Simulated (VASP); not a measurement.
# TiC: geometry relaxation (part 4 of 4)

TiC (2 atoms in the cell); Kohn-Sham DFT of a periodic cell, PBE, VASP PAW PBE potentials, recommended, no spin polarisation (VASP 6.6.1); cutoff 200 eV, 16×16×16 k-mesh, Gaussian smearing of 0.1 eV. The structure derives from an entry of the Crystallography Open Database.

Geometry of the input (Å; fractional positions):
```
0.0000  2.1593  2.1593
2.1593  0.0000  2.1593
2.1593  2.1593  0.0000
Ti 0.0000  0.0000  0.0000
C  0.5000  0.5000  0.5000
```

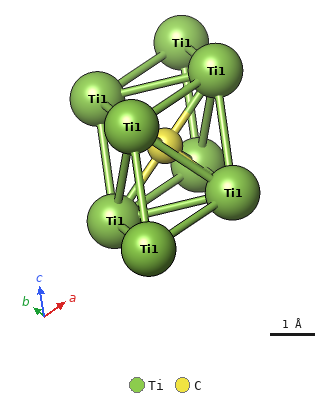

**Figure 1.** The geometry at step 6, counting from 0 (ball-and-stick view of the cell of the calculation, seen slightly off an axis; atoms are numbered from 1 in the order of the input).

**Parts of OUTCAR, continued**
```
 -----------------------------------------------------------------------------
  energy-cutoff  :      200.00
  volume of cell :       11.81
      direct lattice vectors                 reciprocal lattice vectors
     0.000000000  1.807729046  1.807729046    -0.276590123  0.276590123  0.276590123
     1.807729046 -0.000000000  1.807729046     0.276590123 -0.276590123  0.276590123
     1.807729046  1.807729046 -0.000000000     0.276590123  0.276590123 -0.276590123

 POSITION                                       TOTAL-FORCE (eV/Angst)
 -----------------------------------------------------------------------------------
      1.80773      1.80773     -0.00000         0.000000      0.000000     -0.000000
      1.80773      1.80773      1.80773         0.000000     -0.000000      0.000000
 -----------------------------------------------------------------------------------
    total drift:                                0.000000      0.000000      0.000000

  FREE ENERGIE OF THE ION-ELECTRON SYSTEM (eV)
  ---------------------------------------------------
  free  energy   TOTEN  =       -13.9288788799 eV

  energy  without entropy=      -13.9280084158  energy(sigma->0) =      -13.92844365

--------------------------------------- Ionic step        3  -------------------------------------------

 number of electron      16.0000018 magnetization

------------------------ aborting loop EDIFF was not reached (unconverged)  ----------------------------

  FORCE on cell =-STRESS in cart. coord.  units (eV):
  Direction    XX          YY          ZZ          XY          YZ          ZX
  --------------------------------------------------------------------------------------
  -------------------------------------------------------------------------------------
  Total       -0.3876466     -0.3876466     -0.3876466     -0.0000000      0.0000000      0.0000000
  in kB      -34.0707762    -34.0707762    -34.0707762     -0.0000000      0.0000000      0.0000000
  external PRESSURE =     -34.0707762 kB  Pullay stress =       0.0000000 kB

 VOLUME and BASIS-vectors are now :
 -----------------------------------------------------------------------------
  energy-cutoff  :      200.00
  volume of cell :       18.23
      direct lattice vectors                 reciprocal lattice vectors
     0.000000000  2.088870527  2.088870527    -0.239363806  0.239363806  0.239363806
     2.088870527 -0.000000000  2.088870527     0.239363806 -0.239363806  0.239363806
     2.088870527  2.088870527 -0.000000000     0.239363806  0.239363806 -0.239363806

 POSITION                                       TOTAL-FORCE (eV/Angst)
 -----------------------------------------------------------------------------------
      0.00000      0.00000      0.00000         0.000000     -0.000000     -0.000000
      2.08887      2.08887      2.08887        -0.000000      0.000000      0.000000
 -----------------------------------------------------------------------------------
    total drift:                               -0.000000      0.000000      0.000000

  FREE ENERGIE OF THE ION-ELECTRON SYSTEM (eV)
  ---------------------------------------------------
  free  energy   TOTEN  =       -17.9822152929 eV

  energy  without entropy=      -17.9797372840  energy(sigma->0) =      -17.98097629

[... ionic steps 4 to 9 ...]

--------------------------------------- Ionic step       10  -------------------------------------------

 number of electron      16.0000041 magnetization

------------------------ aborting loop because EDIFF is reached ----------------------------------------

  FORCE on cell =-STRESS in cart. coord.  units (eV):
  Direction    XX          YY          ZZ          XY          YZ          ZX
  --------------------------------------------------------------------------------------
  -------------------------------------------------------------------------------------
  Total        0.0171738      0.0171738      0.0171738      0.0000000     -0.0000000      0.0000000
  in kB        1.5381807      1.5381807      1.5381807      0.0000000     -0.0000000      0.0000000
  external PRESSURE =       1.5381807 kB  Pullay stress =       0.0000000 kB

 VOLUME and BASIS-vectors are now :
 -----------------------------------------------------------------------------
  energy-cutoff  :      200.00
  volume of cell :       17.89
      direct lattice vectors                 reciprocal lattice vectors
     0.000000000  2.075772488  2.075772488    -0.240874182  0.240874182  0.240874182
     2.075772488 -0.000000000  2.075772488     0.240874182 -0.240874182  0.240874182
     2.075772488  2.075772488 -0.000000000     0.240874182  0.240874182 -0.240874182

 POSITION                                       TOTAL-FORCE (eV/Angst)
 -----------------------------------------------------------------------------------
      0.00000      0.00000      0.00000         0.000000      0.000000     -0.000000
      2.07577      2.07577      2.07577        -0.000000     -0.000000      0.000000
 -----------------------------------------------------------------------------------
    total drift:                               -0.000000      0.000000      0.000000

  FREE ENERGIE OF THE ION-ELECTRON SYSTEM (eV)
  ---------------------------------------------------
  free  energy   TOTEN  =       -19.3492905748 eV

  energy  without entropy=      -19.3478483237  energy(sigma->0) =      -19.34856945

--------------------------------------- Ionic step       11  -------------------------------------------

 number of electron      16.0000041 magnetization

------------------------ aborting loop because EDIFF is reached ----------------------------------------

  FORCE on cell =-STRESS in cart. coord.  units (eV):
  Direction    XX          YY          ZZ          XY          YZ          ZX
  --------------------------------------------------------------------------------------
  -------------------------------------------------------------------------------------
  Total        0.0046232      0.0046232      0.0046232      0.0000000      0.0000000      0.0000000
  in kB        0.4139563      0.4139563      0.4139563      0.0000000      0.0000000      0.0000000
  external PRESSURE =       0.4139563 kB  Pullay stress =       0.0000000 kB

 VOLUME and BASIS-vectors are now :
 -----------------------------------------------------------------------------
  energy-cutoff  :      200.00
  volume of cell :       17.89
      direct lattice vectors                 reciprocal lattice vectors
     0.000000000  2.075976542  2.075976542    -0.240850506  0.240850506  0.240850506
     2.075976542 -0.000000000  2.075976542     0.240850506 -0.240850506  0.240850506
     2.075976542  2.075976542 -0.000000000     0.240850506  0.240850506 -0.240850506

 POSITION                                       TOTAL-FORCE (eV/Angst)
 -----------------------------------------------------------------------------------
      0.00000      0.00000      0.00000         0.000000      0.000000     -0.000000
      2.07598      2.07598      2.07598        -0.000000      0.000000      0.000000
 -----------------------------------------------------------------------------------
    total drift:                               -0.000000      0.000000      0.000000

  FREE ENERGIE OF THE ION-ELECTRON SYSTEM (eV)
  ---------------------------------------------------
  free  energy   TOTEN  =       -19.3492950012 eV

  energy  without entropy=      -19.3478517583  energy(sigma->0) =      -19.34857338

--------------------------------------- Ionic step       12  -------------------------------------------

 number of electron      16.0000041 magnetization

 Free energy of the ion-electron system (eV)
  ---------------------------------------------------
  ext. energy  EPLUGINS =         0.00000000
  ---------------------------------------------------
  free energy    TOTEN  =       -19.34929298 eV

  energy without entropy =      -19.34784943  energy(sigma->0) =      -19.34857121

 E-fermi :  11.1350     XC(G=0): -13.3765

 val. band max:       11.1039879735   @ k =   0.1250   0.0625   0.0000
 cond. band min:      11.1568506293   @ k =   0.1250   0.1250   0.0000
 fundamental gap:      0.0528626558
 Fermi energy:        11.1350450562

 k-point     1 :       0.0000    0.0000    0.0000
  band No.  band energies     occupation
      1     -45.1945      2.00000
      2     -21.1378      2.00000
      3     -21.1378      2.00000
      4     -21.1378      2.00000
      5      -2.0979      2.00000
      6      11.7998      0.00000
      7      11.7998      0.00000
      8      11.7998      0.00000
      9      12.9943      0.00000
     10      12.9943      0.00000
     11      12.9943      0.00000
     12      13.0647      0.00000

 k-point     2 :       0.0625    0.0000    0.0000
  band No.  band energies     occupation
      1     -45.1843      2.00000
      2     -21.1684      2.00000
      3     -21.1403      2.00000
      4     -21.1403      2.00000
      5      -1.9721      2.00000
      6      11.3693      0.00092
      7      11.5875      0.00000
      8      11.5875      0.00000
      9      12.2164      0.00000
     10      12.2164      0.00000
     11      13.2701      0.00000
     12      14.2395      0.00000

 k-point     3 :       0.1250    0.0000    0.0000
  band No.  band energies     occupation
      1     -45.1628      2.00000
      2     -21.2582      2.00000
      3     -21.1469      2.00000
      4     -21.1469      2.00000
      5      -1.6421      2.00000
      6      10.3494      2.00000
      7      10.7374      2.00000
      8      10.7374      2.00000
      9      12.3175      0.00000
     10      12.3175      0.00000
     11      13.6520      0.00000
     12      15.5807      0.00000

 k-point     4 :       0.1875    0.0000    0.0000
  band No.  band energies     occupation
      1     -45.1467      2.00000
      2     -21.3920      2.00000
      3     -21.1585      2.00000
      4     -21.1585      2.00000
      5      -1.1874      2.00000
      6       9.1908      2.00000
      7       9.8533      2.00000
      8       9.8533      2.00000
      9      12.6592      0.00000
     10      12.6592      0.00000
     11      13.9824      0.00000
     12      16.8252      0.00000

 k-point     5 :       0.2500    0.0000    0.0000
  band No.  band energies     occupation
      1     -45.1315      2.00000
      2     -21.5463      2.00000
      3     -21.1732      2.00000
      4     -21.1732      2.00000
      5      -0.5888      2.00000
      6       8.0249      2.00000
      7       9.0874      2.00000
      8       9.0874      2.00000
      9      13.1029      0.00000
     10      13.1029      0.00000
     11      14.3329      0.00000
     12      17.9225      0.00000

 [... the levels of 18 k-points are left out ...]

 k-point    24 :      -0.0625    0.0625    0.0000
  band No.  band energies     occupation
      1     -45.1719      2.00000
      2     -21.2115      2.00000
      3     -21.1573      2.00000
      4     -21.1385      2.00000
      5      -1.7896      2.00000
      6      10.8569      1.99992
      7      10.9972      1.94868
      8      11.0614      1.70265
      9      11.9340      0.00000
     10      12.6386      0.00000
     11      13.6684      0.00000
     12      14.3980      0.00000

 [... further k-points ...]

------------------------ aborting loop because EDIFF is reached ----------------------------------------

  FORCE on cell =-STRESS in cart. coord.  units (eV):
  Direction    XX          YY          ZZ          XY          YZ          ZX
  --------------------------------------------------------------------------------------
  -------------------------------------------------------------------------------------
  Total       -0.0029232     -0.0029232     -0.0029232      0.0000000      0.0000000     -0.0000000
  in kB       -0.2617202     -0.2617202     -0.2617202      0.0000000      0.0000000     -0.0000000
  external PRESSURE =      -0.2617202 kB  Pullay stress =       0.0000000 kB

 VOLUME and BASIS-vectors are now :
 -----------------------------------------------------------------------------
  energy-cutoff  :      200.00
  volume of cell :       17.90
      direct lattice vectors                 reciprocal lattice vectors
    -0.000000000  2.076040538  2.076040538    -0.240843081  0.240843081  0.240843081
     2.076040538 -0.000000000  2.076040538     0.240843081 -0.240843081  0.240843081
     2.076040538  2.076040538 -0.000000000     0.240843081  0.240843081 -0.240843081

 POSITION                                       TOTAL-FORCE (eV/Angst)
 -----------------------------------------------------------------------------------
      0.00000      0.00000      0.00000        -0.000000     -0.000000     -0.000000
      2.07604      2.07604      2.07604         0.000000      0.000000      0.000000
 -----------------------------------------------------------------------------------
    total drift:                               -0.000000      0.000000      0.000000

  FREE ENERGIE OF THE ION-ELECTRON SYSTEM (eV)
  ---------------------------------------------------
  free  energy   TOTEN  =       -19.3492929802 eV

  energy  without entropy=      -19.3478494322  energy(sigma->0) =      -19.34857121

 reached required accuracy - stopping structural energy minimisation
```

**CONTCAR**
```
TiC
   1.00000000000000
    -0.0000000000000000    2.0760405379910192    2.0760405379910187
     2.0760405379910187   -0.0000000000000000    2.0760405379910187
     2.0760405379910187    2.0760405379910192   -0.0000000000000000
  Ti              C
     1     1
Direct
     0.0000000000000000    0.0000000000000000    0.0000000000000000
     0.5000000000000000    0.5000000000000000    0.5000000000000000

  0.00000000E+00  0.00000000E+00  0.00000000E+00
  0.00000000E+00  0.00000000E+00  0.00000000E+00
```

**Trajectory as extended XYZ (Å, eV, eV/Å), 12 frames, from step=0 to step=11**
```
2
Lattice="0.0000 2.1593 2.1593 2.1593 0.0000 2.1593 2.1593 2.1593 0.0000" Properties=species:S:1:pos:R:3:forces:R:3 step=0 energy=-18.94943
Ti    0.0000    0.0000    0.0000    0.0000   0.0000   0.0000
C     2.1593    2.1593    2.1593    0.0000   0.0000   0.0000
2
Lattice="0.0000 1.8077 1.8077 1.8077 -0.0000 1.8077 1.8077 1.8077 -0.0000" Properties=species:S:1:pos:R:3:forces:R:3 step=1 energy=-13.92888
Ti    1.8077    1.8077    0.0000    0.0000   0.0000   0.0000
C     1.8077    1.8077    1.8077    0.0000   0.0000   0.0000
2
Lattice="0.0000 2.0889 2.0889 2.0889 -0.0000 2.0889 2.0889 2.0889 -0.0000" Properties=species:S:1:pos:R:3:forces:R:3 step=2 energy=-17.98222
Ti    0.0000    0.0000    0.0000    0.0000   0.0000   0.0000
C     2.0889    2.0889    2.0889    0.0000   0.0000   0.0000
2
Lattice="0.0000 2.0850 2.0850 2.0850 -0.0000 2.0850 2.0850 2.0850 -0.0000" Properties=species:S:1:pos:R:3:forces:R:3 step=3 energy=-19.34327
Ti    2.0850    2.0850    0.0000    0.0000   0.0000   0.0000
C     2.0850    2.0850    2.0850    0.0000   0.0000   0.0000
2
Lattice="0.0000 1.9464 1.9464 1.9464 -0.0000 1.9464 1.9464 1.9464 -0.0000" Properties=species:S:1:pos:R:3:forces:R:3 step=4 energy=-18.23131
Ti    0.0000    0.0000    0.0000    0.0000   0.0000   0.0000
C     1.9464    1.9464    1.9464    0.0000   0.0000   0.0000
2
Lattice="0.0000 2.0766 2.0766 2.0766 -0.0000 2.0766 2.0766 2.0766 -0.0000" Properties=species:S:1:pos:R:3:forces:R:3 step=5 energy=-19.34927
Ti    0.0000    0.0000    0.0000    0.0000   0.0000   0.0000
C     2.0766    2.0766    2.0766    0.0000   0.0000   0.0000
2
Lattice="0.0000 2.0750 2.0750 2.0750 -0.0000 2.0750 2.0750 2.0750 -0.0000" Properties=species:S:1:pos:R:3:forces:R:3 step=6 energy=-19.34920
Ti    0.0000    0.0000    0.0000    0.0000   0.0000   0.0000
C     2.0750    2.0750    2.0750    0.0000   0.0000   0.0000
2
Lattice="-0.0000 2.0767 2.0767 2.0767 -0.0000 2.0767 2.0767 2.0767 -0.0000" Properties=species:S:1:pos:R:3:forces:R:3 step=7 energy=-19.34926
Ti    2.0767    4.1535    2.0767    0.0000   0.0000   0.0000
C     2.0767    2.0767    2.0767    0.0000   0.0000   0.0000
2
Lattice="-0.0000 2.0763 2.0763 2.0763 -0.0000 2.0763 2.0763 2.0763 -0.0000" Properties=species:S:1:pos:R:3:forces:R:3 step=8 energy=-19.34929
Ti    0.0000    0.0000    0.0000    0.0000   0.0000   0.0000
C     2.0763    2.0763    2.0763    0.0000   0.0000   0.0000
2
Lattice="0.0000 2.0758 2.0758 2.0758 -0.0000 2.0758 2.0758 2.0758 -0.0000" Properties=species:S:1:pos:R:3:forces:R:3 step=9 energy=-19.34929
Ti    0.0000    0.0000    0.0000    0.0000   0.0000   0.0000
C     2.0758    2.0758    2.0758    0.0000   0.0000   0.0000
2
Lattice="0.0000 2.0760 2.0760 2.0760 -0.0000 2.0760 2.0760 2.0760 -0.0000" Properties=species:S:1:pos:R:3:forces:R:3 step=10 energy=-19.34930
Ti    0.0000    0.0000    0.0000    0.0000   0.0000   0.0000
C     2.0760    2.0760    2.0760    0.0000   0.0000   0.0000
2
Lattice="-0.0000 2.0760 2.0760 2.0760 -0.0000 2.0760 2.0760 2.0760 -0.0000" Properties=species:S:1:pos:R:3:forces:R:3 step=11 energy=-19.34929
Ti    0.0000    0.0000    0.0000    0.0000   0.0000   0.0000
C     2.0760    2.0760    2.0760    0.0000   0.0000   0.0000
```

Run time: the PBE cell relaxation behind this (2 atoms in its input) took 2.3 min on one MPI rank of Intel Xeon Platinum 8488C (Sapphire Rapids). Command: `mpirun -np 1 vasp_std > vasp.out`. The host was shared with other jobs.

Follow-up:

There is a fault in the input of the VASP run above. ENCUT = 200 eV lies below the default cutoff (ENMAX) of the C potential. An incomplete basis shows most in the stress, where it acts as a false pressure (Pulay stress), and so also in a relaxed cell. The usual choice for stresses is about 1.3 times the largest ENMAX.

The run was repeated with this line in the INCAR, all else as before:

```
ENCUT = 520
```

|  | first run | second run |
| --- | --- | --- |
| relaxed volume per atom (Å³) | 8.95 | 10.18 |
| relaxed length of the first cell vector (Å) | 2.936 | 3.065 |

With the change the relaxed volume per atom grows by 1.23 Å³ (14 %). As far as this setting goes, the second run's values are the better ones. The other settings and the input cell are as before, and weren't tested.

Both runs used VASP 6.6.1, the later one in a build with local bug fixes that don't change this comparison. The second took 76 s on one core of an Intel Xeon 6975P-C, on a shared host.
